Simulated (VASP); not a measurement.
# Geometry relaxation, with input and output: SiC3 (part 3 of 3)

SiC3 (R3m, 4 atoms in the cell); Kohn-Sham DFT of a periodic cell, LDA, VASP PAW LDA potentials, recommended, no spin polarisation (VASP 6.6.1); cutoff 300 eV, 5×5×5 k-mesh, Gaussian smearing of 0.02 eV. 

Geometry of the input (Å; fractional positions):
```
0.0000  -2.0180  -2.0180
-2.0180  0.0000  -2.0180
2.0180  2.0180  -4.0360
C  0.8750  0.8750  0.3750
C  0.3750  0.3750  0.8750
C  0.7500  0.7500  0.7500
Si 0.2500  0.2500  0.2500
```

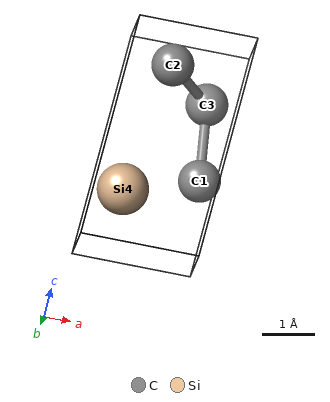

Fig. 1: The geometry at step 6, counting from 0 (ball-and-stick view of the cell of the calculation, seen at an oblique angle; atoms are numbered from 1 in the order of the input).

**Parts of OUTCAR, continued**
```
  FORCE on cell =-STRESS in cart. coord.  units (eV):
  Direction    XX          YY          ZZ          XY          YZ          ZX
  --------------------------------------------------------------------------------------
  Ewald    -208.05460  -208.05460  -208.05460     1.37180    -1.37180    -1.37180
  Hartree    23.01603    23.01603    23.01603    -5.80477     5.80477     5.80477
  E(xc)     -59.00456   -59.00456   -59.00456    -0.01212     0.01212     0.01212
  Local     -41.87621   -41.87621   -41.87609     5.29989    -5.29985    -5.29985
  n-local    38.00737    36.17841    36.77648     0.52058    -0.43472    -0.12118
  augment    -6.39794    -6.39794    -6.39799    -0.00944     0.00953     0.00953
  Kinetic   221.78234   223.50741   220.64784    -2.36102    -1.68353     2.92230
  Fock        0.00000     0.00000     0.00000     0.00000     0.00000     0.00000
  -------------------------------------------------------------------------------------
  Total        0.0074711      0.0074711      0.0074711      0.0041789     -0.0041789     -0.0041789
  in kB        0.3939171      0.3939171      0.3939171      0.2203343     -0.2203343     -0.2203343
  external PRESSURE =       0.3939171 kB  Pullay stress =       0.0000000 kB

 VOLUME and BASIS-vectors are now :
 -----------------------------------------------------------------------------
  energy-cutoff  :      300.00
  volume of cell :       30.39
      direct lattice vectors                 reciprocal lattice vectors
    -0.000000000 -1.953764411 -1.953764411     0.128738126 -0.383094311 -0.128738126
    -1.953764411 -0.000000000 -1.953764411    -0.383094311  0.128738126 -0.128738126
     2.002291493  2.002291493 -3.956055904     0.125618058  0.125618058 -0.125618058

 POSITION                                       TOTAL-FORCE (eV/Angst)
 -----------------------------------------------------------------------------------
     -0.86172     -0.86172     -4.99958         0.000492      0.000492     -0.000492
      0.94622      0.94622     -4.85375         0.000527      0.000527     -0.000527
      0.00856      0.00856     -5.86985         0.002756      0.002756     -0.002756
      0.01612      0.01612     -1.96989        -0.003775     -0.003775      0.003775
 -----------------------------------------------------------------------------------
    total drift:                               -0.000067     -0.000067      0.000070

  FREE ENERGIE OF THE ION-ELECTRON SYSTEM (eV)
  ---------------------------------------------------
  free  energy   TOTEN  =       -34.8337206097 eV

  energy  without entropy=      -34.8337206097  energy(sigma->0) =      -34.83372061

--------------------------------------- Ionic step       12  -------------------------------------------

 number of electron      16.0000001 magnetization

------------------------ aborting loop because EDIFF is reached ----------------------------------------

  FORCE on cell =-STRESS in cart. coord.  units (eV):
  Direction    XX          YY          ZZ          XY          YZ          ZX
  --------------------------------------------------------------------------------------
  Ewald    -208.05469  -208.05469  -208.05469     1.36963    -1.36963    -1.36963
  Hartree    23.01537    23.01537    23.01536    -5.80384     5.80384     5.80384
  E(xc)     -59.00454   -59.00454   -59.00454    -0.01210     0.01211     0.01211
  Local     -41.87546   -41.87546   -41.87535     5.30067    -5.30064    -5.30064
  n-local    38.00790    36.17889    36.77698     0.52033    -0.43449    -0.12098
  augment    -6.39794    -6.39794    -6.39799    -0.00943     0.00951     0.00951
  Kinetic   221.78131   223.50642   220.64679    -2.36072    -1.68385     2.92200
  Fock        0.00000     0.00000     0.00000     0.00000     0.00000     0.00000
  -------------------------------------------------------------------------------------
  Total        0.0067327      0.0067327      0.0067327      0.0038205     -0.0038205     -0.0038205
  in kB        0.3549779      0.3549779      0.3549779      0.2014326     -0.2014326     -0.2014326
  external PRESSURE =       0.3549779 kB  Pullay stress =       0.0000000 kB

 VOLUME and BASIS-vectors are now :
 -----------------------------------------------------------------------------
  energy-cutoff  :      300.00
  volume of cell :       30.39
      direct lattice vectors                 reciprocal lattice vectors
    -0.000000000 -1.953770218 -1.953770218     0.128737669 -0.383093246 -0.128737669
    -1.953770218 -0.000000000 -1.953770218    -0.383093246  0.128737669 -0.128737669
     2.002292737  2.002292737 -3.956062955     0.125617908  0.125617908 -0.125617908

 POSITION                                       TOTAL-FORCE (eV/Angst)
 -----------------------------------------------------------------------------------
     -0.86174     -0.86174     -4.99957         0.001372      0.001372     -0.001372
      0.94622      0.94622     -4.85376         0.000308      0.000308     -0.000308
      0.00856      0.00856     -5.86987         0.002357      0.002357     -0.002357
      0.01613      0.01613     -1.96990        -0.004036     -0.004036      0.004036
 -----------------------------------------------------------------------------------
    total drift:                                0.000012      0.000012     -0.000011

  FREE ENERGIE OF THE ION-ELECTRON SYSTEM (eV)
  ---------------------------------------------------
  free  energy   TOTEN  =       -34.8337205860 eV

  energy  without entropy=      -34.8337205860  energy(sigma->0) =      -34.83372059

--------------------------------------- Ionic step       13  -------------------------------------------

 number of electron      16.0000001 magnetization

 Free energy of the ion-electron system (eV)
  ---------------------------------------------------
  Ewald energy   TEWEN  =      -624.14271877
  -Hartree energ DENC   =       -69.03944453
  -exchange      EXHF   =         0.00000000
  -V(xc)+E(xc)   XCENC  =        33.91377055
  PAW double counting   =      2469.32305943    -2453.87329035
  entropy T*S    EENTRO =        -0.00000000
  eigenvalues    EBANDS =        32.92581617
  Solvation  Ediel_sol  =         0.00000000
  ext. energy  EPLUGINS =         0.00000000
  ---------------------------------------------------
  free energy    TOTEN  =       -34.83372151 eV

  energy without entropy =      -34.83372151  energy(sigma->0) =      -34.83372151

 E-fermi :  10.3216     XC(G=0): -12.5454     alpha+bet :-18.0248

 val. band max:       10.1810187465   @ k =   0.0000   0.0000   0.0000
 cond. band min:      11.4971583144   @ k =  -0.4000  -0.4000   0.2000
 fundamental gap:      1.3161395679
 Fermi energy:        10.3215722306

 k-point     1 :       0.0000    0.0000    0.0000
  band No.  band energies     occupation
      1      -9.1178      2.00000
      2      -4.0841      2.00000
      3      -1.8691      2.00000
      4       6.9936      2.00000
      5       6.9936      2.00000
      6       9.0460      2.00000
      7      10.1810      2.00000
      8      10.1810      2.00000
      9      14.6646      0.00000
     10      14.8775      0.00000
     11      14.9436      0.00000
     12      14.9436      0.00000

 k-point     2 :       0.2000    0.0000    0.0000
  band No.  band energies     occupation
      1      -8.2763      2.00000
      2      -3.5169      2.00000
      3      -0.9316      2.00000
      4       3.8861      2.00000
      5       5.9895      2.00000
      6       7.0596      2.00000
      7       8.3378      2.00000
      8       9.0561      2.00000
      9      14.1889      0.00000
     10      14.9500      0.00000
     11      16.8530      0.00000
     12      17.1476      0.00000

 k-point     3 :       0.4000    0.0000    0.0000
  band No.  band energies     occupation
      1      -5.9203      2.00000
      2      -2.4942      2.00000
      3      -0.4674      2.00000
      4       1.9559      2.00000
      5       2.9572      2.00000
      6       4.8170      2.00000
      7       5.8170      2.00000
      8       7.8291      2.00000
      9      13.4101      0.00000
     10      14.2628      0.00000
     11      16.4666      0.00000
     12      19.1593      0.00000

 k-point     4 :       0.2000    0.2000    0.0000
  band No.  band energies     occupation
      1      -8.2162      2.00000
      2      -3.9088      2.00000
      3      -0.4551      2.00000
      4       4.0464      2.00000
      5       5.8450      2.00000
      6       6.5278      2.00000
      7       8.4236      2.00000
      8       9.4339      2.00000
      9      13.9171      0.00000
     10      15.3333      0.00000
     11      16.2482      0.00000
     12      17.2060      0.00000

 k-point     5 :       0.4000    0.2000    0.0000
  band No.  band energies     occupation
      1      -6.5564      2.00000
      2      -2.9246      2.00000
      3       0.3747      2.00000
      4       2.4048      2.00000
      5       3.1296      2.00000
      6       4.7465      2.00000
      7       6.1764      2.00000
      8       7.6339      2.00000
      9      14.1976      0.00000
     10      16.0497      0.00000
     11      16.6647      0.00000
     12      17.7981      0.00000

 [... the levels of 13 k-points are left out ...]

 k-point    19 :      -0.2000    0.0000    0.4000
  band No.  band energies     occupation
      1      -7.5997      2.00000
      2      -5.7443      2.00000
      3       2.5605      2.00000
      4       4.1306      2.00000
      5       5.2538      2.00000
      6       5.8941      2.00000
      7       7.4064      2.00000
      8       9.2053      2.00000
      9      13.2950      0.00000
     10      15.5957      0.00000
     11      16.8413      0.00000
     12      17.4076      0.00000

------------------------ aborting loop because EDIFF is reached ----------------------------------------

  FORCE on cell =-STRESS in cart. coord.  units (eV):
  Direction    XX          YY          ZZ          XY          YZ          ZX
  --------------------------------------------------------------------------------------
  Ewald    -208.04757  -208.04757  -208.04757     1.37446    -1.37446    -1.37446
  Hartree    23.01406    23.01406    23.01405    -5.80504     5.80504     5.80504
  E(xc)     -59.00159   -59.00159   -59.00158    -0.01227     0.01227     0.01227
  Local     -41.87583   -41.87583   -41.87571     5.29723    -5.29719    -5.29719
  n-local    38.00644    36.17784    36.77609     0.52318    -0.43715    -0.12397
  augment    -6.39755    -6.39755    -6.39760    -0.00954     0.00963     0.00963
  Kinetic   221.76677   223.49071   220.63259    -2.36562    -1.67842     2.92685
  Fock        0.00000     0.00000     0.00000     0.00000     0.00000     0.00000
  -------------------------------------------------------------------------------------
  Total       -0.0054094     -0.0054094     -0.0054094      0.0015086     -0.0015086     -0.0015086
  in kB       -0.2851665     -0.2851665     -0.2851665      0.0795268     -0.0795268     -0.0795268
  external PRESSURE =      -0.2851665 kB  Pullay stress =       0.0000000 kB

 VOLUME and BASIS-vectors are now :
 -----------------------------------------------------------------------------
  energy-cutoff  :      300.00
  volume of cell :       30.39
      direct lattice vectors                 reciprocal lattice vectors
    -0.000000000 -1.953812473 -1.953812473     0.128738424 -0.383081423 -0.128738424
    -1.953812473 -0.000000000 -1.953812473    -0.383081423  0.128738424 -0.128738424
     2.002560303  2.002560303 -3.956372775     0.125604576  0.125604576 -0.125604576

 POSITION                                       TOTAL-FORCE (eV/Angst)
 -----------------------------------------------------------------------------------
     -0.86162     -0.86162     -4.99981        -0.000014     -0.000014      0.000014
      0.94644      0.94644     -4.85407        -0.000279     -0.000279      0.000279
      0.00880      0.00880     -5.87024        -0.001769     -0.001769      0.001769
      0.01606      0.01606     -1.96988         0.002062      0.002062     -0.002062
 -----------------------------------------------------------------------------------
    total drift:                               -0.000191     -0.000191      0.000189

  FREE ENERGIE OF THE ION-ELECTRON SYSTEM (eV)
  ---------------------------------------------------
  free  energy   TOTEN  =       -34.8337215103 eV

  energy  without entropy=      -34.8337215103  energy(sigma->0) =      -34.83372151

 reached required accuracy - stopping structural energy minimisation
```

**CONTCAR**
```
SiC3
   1.00000000000000
    -0.0000000000000000   -1.9538124728005950   -1.9538124728005948
    -1.9538124728005950   -0.0000000000000000   -1.9538124728005948
     2.0025603025433418    2.0025603025433423   -3.9563727753439371
  C               Si
     3     1
Direct
     0.8628160214468281    0.8628160214468281    0.4115519356595148
     0.3841838736599194    0.3841838736599194    0.8474483790202422
     0.7534869916637540    0.7534869916637540    0.7395390250087374
     0.2495131132294980    0.2495131132294980    0.2514606603115059

  0.00000000E+00  0.00000000E+00  0.00000000E+00
  0.00000000E+00  0.00000000E+00  0.00000000E+00
  0.00000000E+00  0.00000000E+00  0.00000000E+00
  0.00000000E+00  0.00000000E+00  0.00000000E+00
```

**Trajectory as extended XYZ (Å, eV, eV/Å), 13 frames, from step=0 to step=12**
```
4
Lattice="0.0000 -2.0180 -2.0180 -2.0180 0.0000 -2.0180 2.0180 2.0180 -4.0360" Properties=species:S:1:pos:R:3:forces:R:3 step=0 energy=-33.83239
C    -1.0090   -1.0090   -5.0450    2.6300   2.6300  -2.6300
C     1.0090    1.0090   -5.0450   -3.1538  -3.1538   3.1538
C     0.0000    0.0000   -6.0540   -0.3252  -0.3252   0.3252
Si    0.0000    0.0000   -2.0180    0.8490   0.8490  -0.8490
4
Lattice="0.0000 -1.9306 -1.9306 -1.9306 0.0000 -1.9306 1.9425 1.9425 -3.8730" Properties=species:S:1:pos:R:3:forces:R:3 step=1 energy=-34.12292
C    -0.8389   -0.8389   -4.9528   -1.2651  -1.2651   1.2651
C     0.8295    0.8295   -4.6906    3.6140   3.6140  -3.6140
C    -0.0061   -0.0061   -5.7855   -0.4885  -0.4885   0.4885
Si    0.0423    0.0423   -1.9729   -1.8605  -1.8605   1.8605
4
Lattice="0.0000 -1.9683 -1.9683 -1.9683 0.0000 -1.9683 1.9751 1.9751 -3.9434" Properties=species:S:1:pos:R:3:forces:R:3 step=2 energy=-34.70809
C    -0.9133   -0.9133   -4.9916    1.2446   1.2446  -1.2446
C     0.9081    0.9081   -4.8447    0.7517   0.7517  -0.7517
C    -0.0034   -0.0034   -5.9015   -1.0458  -1.0458   1.0458
Si    0.0238    0.0238   -1.9921   -0.9505  -0.9505   0.9505
4
Lattice="0.0000 -1.9504 -1.9504 -1.9504 -0.0000 -1.9504 1.9621 1.9621 -3.9125" Properties=species:S:1:pos:R:3:forces:R:3 step=3 energy=-34.38333
C    -0.8289   -0.8289   -5.0223   -3.8765  -3.8765   3.8765
C     0.9134    0.9134   -4.8142   -0.4450  -0.4450   0.4450
C    -0.0478   -0.0478   -5.8033    3.1506   3.1506  -3.1506
Si   -0.0104   -0.0104   -1.9399    1.1708   1.1708  -1.1708
4
Lattice="0.0000 -1.9616 -1.9616 -1.9616 -0.0000 -1.9616 1.9702 1.9702 -3.9319" Properties=species:S:1:pos:R:3:forces:R:3 step=4 energy=-34.81658
C    -0.8821   -0.8821   -5.0028   -0.1222  -0.1222   0.1222
C     0.9101    0.9101   -4.8333    0.3368   0.3368  -0.3368
C    -0.0198   -0.0198   -5.8651   -0.0027  -0.0027   0.0027
Si    0.0111    0.0111   -1.9728   -0.2119  -0.2119   0.2119
4
Lattice="0.0000 -1.9529 -1.9529 -1.9529 -0.0000 -1.9529 2.0209 2.0209 -3.9738" Properties=species:S:1:pos:R:3:forces:R:3 step=5 energy=-34.82285
C    -0.8552   -0.8552   -5.0035    0.1147   0.1147  -0.1147
C     0.9699    0.9699   -4.8757   -0.3967  -0.3967   0.3967
C     0.0220    0.0220   -5.8807    0.0397   0.0397  -0.0397
Si    0.0162    0.0162   -1.9691    0.2424   0.2424  -0.2424
4
Lattice="0.0000 -1.9567 -1.9567 -1.9567 -0.0000 -1.9567 1.9986 1.9986 -3.9553" Properties=species:S:1:pos:R:3:forces:R:3 step=6 energy=-34.83303
C    -0.8670   -0.8670   -5.0032    0.0198   0.0198  -0.0198
C     0.9436    0.9436   -4.8571   -0.0789  -0.0789   0.0789
C     0.0036    0.0036   -5.8738    0.0134   0.0134  -0.0134
Si    0.0140    0.0140   -1.9707    0.0457   0.0457  -0.0457
4
Lattice="-0.0000 -1.9523 -1.9523 -1.9523 -0.0000 -1.9523 2.0048 2.0048 -3.9571" Properties=species:S:1:pos:R:3:forces:R:3 step=7 energy=-34.83339
C    -0.8600   -0.8600   -4.9970    0.0565   0.0565  -0.0565
C     0.9483    0.9483   -4.8529    0.0365   0.0365  -0.0365
C     0.0119    0.0119   -5.8689   -0.0350  -0.0350   0.0350
Si    0.0178    0.0178   -1.9702   -0.0580  -0.0580   0.0580
4
Lattice="-0.0000 -1.9541 -1.9541 -1.9541 -0.0000 -1.9541 2.0024 2.0024 -3.9564" Properties=species:S:1:pos:R:3:forces:R:3 step=8 energy=-34.83365
C    -0.8627   -0.8627   -4.9994    0.0418   0.0418  -0.0418
C     0.9465    0.9465   -4.8546   -0.0088  -0.0088   0.0088
C     0.0087    0.0087   -5.8708   -0.0155  -0.0155   0.0155
Si    0.0163    0.0163   -1.9704   -0.0175  -0.0175   0.0175
4
Lattice="-0.0000 -1.9535 -1.9535 -1.9535 -0.0000 -1.9535 2.0022 2.0022 -3.9558" Properties=species:S:1:pos:R:3:forces:R:3 step=9 energy=-34.83368
C    -0.8609   -0.8609   -4.9997   -0.0307  -0.0307   0.0307
C     0.9460    0.9460   -4.8531    0.0072   0.0072  -0.0072
C     0.0085    0.0085   -5.8691    0.0166   0.0166  -0.0166
Si    0.0160    0.0160   -1.9695    0.0069   0.0069  -0.0069
4
Lattice="-0.0000 -1.9538 -1.9538 -1.9538 -0.0000 -1.9538 2.0023 2.0023 -3.9561" Properties=species:S:1:pos:R:3:forces:R:3 step=10 energy=-34.83372
C    -0.8617   -0.8617   -4.9996    0.0005   0.0005  -0.0005
C     0.9462    0.9462   -4.8537    0.0005   0.0005  -0.0005
C     0.0086    0.0086   -5.8699    0.0028   0.0028  -0.0028
Si    0.0161    0.0161   -1.9699   -0.0038  -0.0038   0.0038
4
Lattice="-0.0000 -1.9538 -1.9538 -1.9538 -0.0000 -1.9538 2.0023 2.0023 -3.9561" Properties=species:S:1:pos:R:3:forces:R:3 step=11 energy=-34.83372
C    -0.8617   -0.8617   -4.9996    0.0014   0.0014  -0.0014
C     0.9462    0.9462   -4.8538    0.0003   0.0003  -0.0003
C     0.0086    0.0086   -5.8699    0.0024   0.0024  -0.0024
Si    0.0161    0.0161   -1.9699   -0.0040  -0.0040   0.0040
4
Lattice="-0.0000 -1.9538 -1.9538 -1.9538 -0.0000 -1.9538 2.0026 2.0026 -3.9564" Properties=species:S:1:pos:R:3:forces:R:3 step=12 energy=-34.83372
C    -0.8616   -0.8616   -4.9998    0.0000   0.0000   0.0000
C     0.9464    0.9464   -4.8541   -0.0003  -0.0003   0.0003
C     0.0088    0.0088   -5.8702   -0.0018  -0.0018   0.0018
Si    0.0161    0.0161   -1.9699    0.0021   0.0021  -0.0021
```

**Results in brief**

```json
{"quantity": "outcome", "value": "converged"}
{"quantity": "space group (tolerance 0.01 Å)", "value": "R3m (160)"}
{"quantity": "electrons treated", "value": "16"}
{"quantity": "free energy", "value": "−34.8337 eV"}
{"quantity": "Fermi energy", "value": "10.322 eV"}
{"quantity": "gap on the k-point mesh", "value": "1.32 eV"}
{"quantity": "pressure", "value": "−0.03 GPa"}
{"quantity": "final volume", "value": "30.39 Å³"}
{"quantity": "largest force (length of the vector) at the end", "value": "0.004 eV/Å"}
{"quantity": "final cell", "value": "a = 2.763 Å, b = 2.763 Å, c = 4.866 Å, α = 73.50°, β = 73.50°, γ = 60.00°"}
{"quantity": "wall time", "value": "18 s"}
{"quantity": "peak memory", "value": "0.11 GiB"}
```

The volume changed by more than 5 % on the plane waves of the start, so the result carries a basis error; a second relaxation from the end is advised.

Hardware used: one MPI rank of Intel Xeon Platinum 8259CL (Skylake/Cascade Lake). The host was shared with other jobs.

Follow-up:

A setting needs another look in the VASP run above. ENCUT = 300 eV lies below the default cutoff (ENMAX) of the C potential. An incomplete basis shows most in the stress, where it acts as a false pressure (Pulay stress), and so also in a relaxed cell. The usual choice for stresses is about 1.3 times the largest ENMAX.

So the calculation was run again with this line in the INCAR, and nothing else changed:

```
ENCUT = 520
```

|  | first run | second run |
| --- | --- | --- |
| relaxed volume per atom (Å³) | 7.60 | 7.90 |
| relaxed length of the first cell vector (Å) | 2.763 | 2.804 |
| relaxed length of the third cell vector (Å) | 4.866 | 4.917 |
| gap on the k mesh (eV) | 1.32 | 1.44 |

With the change the relaxed volume per atom grows by 0.30 Å³ (3.9 %) and the gap rises by 0.12 eV. As far as this setting goes, the second run's values are the better ones. The other settings and the input cell are as before, and weren't tested.

Both runs used VASP 6.6.1, the later one in a build with local bug fixes that don't change this comparison. The second took 23 s on one core of an Intel Xeon 6975P-C, on a shared host.

The run was launched with:

```sh
cat potpaw_LDA.64/C/POTCAR potpaw_LDA.64/Si/POTCAR > POTCAR
mpirun -np 1 vasp_std > vasp.out
```
